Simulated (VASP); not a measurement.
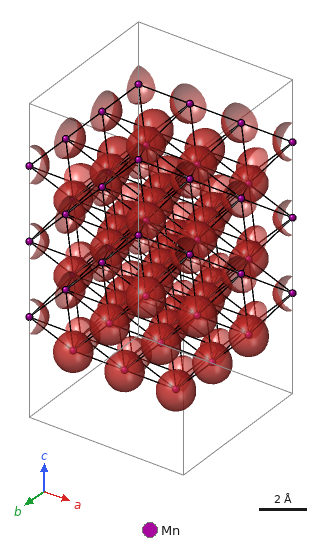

*Mn (slab). Isosurface of the magnetisation density (up minus down) at +0.2 e/Å³ (red), seen at an oblique angle. Sticks mark near contacts.*

Not relaxed (largest force component 0.6 eV/Å); spin-polarised.

Level of theory: VASP Kohn-Sham DFT of a periodic cell, PBE, VASP PAW PBE potentials, recommended (VASP 6.6.1).

Q: Where is the spin, and how is it ordered?

A: The largest spin moments sit on Mn: +3.7 μB (×2) and +2.9 μB (×4) in one cell of 6 atoms: parallel moments (a ferromagnetic arrangement) in this solution. The cell of the calculation (6 atoms) carries 19.7 μB of net spin moment.

The PBE single point behind this (6 atoms in its input) took 14 min of wall time on one MPI rank of Intel Xeon Platinum 8488C (Sapphire Rapids). The host was shared with other jobs, which can slow a run.

A second look at the settings:

There is a warning in the output of the VASP run above:

```
Your highest band is occupied at some k-points! Unless you are
performing a calculation for an insulator or semiconductor, without
unoccupied bands, you have included TOO FEW BANDS!! Please increase
the parameter NBANDS in file INCAR to ensure that the highest band
is unoccupied at all k-points. It is always recommended to include
a few unoccupied bands to accelerate the convergence of
molecular-dynamics runs (even for insulators or semiconductors),
since the presence of unoccupied bands improves wavefunction
prediction and helps to suppress 'band-crossings'.
```

With 52 bands the highest one wasn't always empty. A run without an empty band can't tell whether further states should be occupied, and if they should, its results are off.

So the calculation was run again with this line in the INCAR, all else as before:

```
NBANDS = 73
```

The warning no longer appears.

|  | first run | second run |
| --- | --- | --- |
| size of the cell's net moment (μB) | 19.73 | 19.76 |

Here the values hardly move, which could only be known by checking.

Both runs used VASP 6.6.1, the later one in a build with local bug fixes. The second took 13 min on one core of an Intel Xeon 6975P-C, on a shared host.

The run was launched with:

```sh
cat potpaw_PBE.64/Mn_pv/POTCAR > POTCAR
mpirun -np 1 vasp_std > vasp.out
```
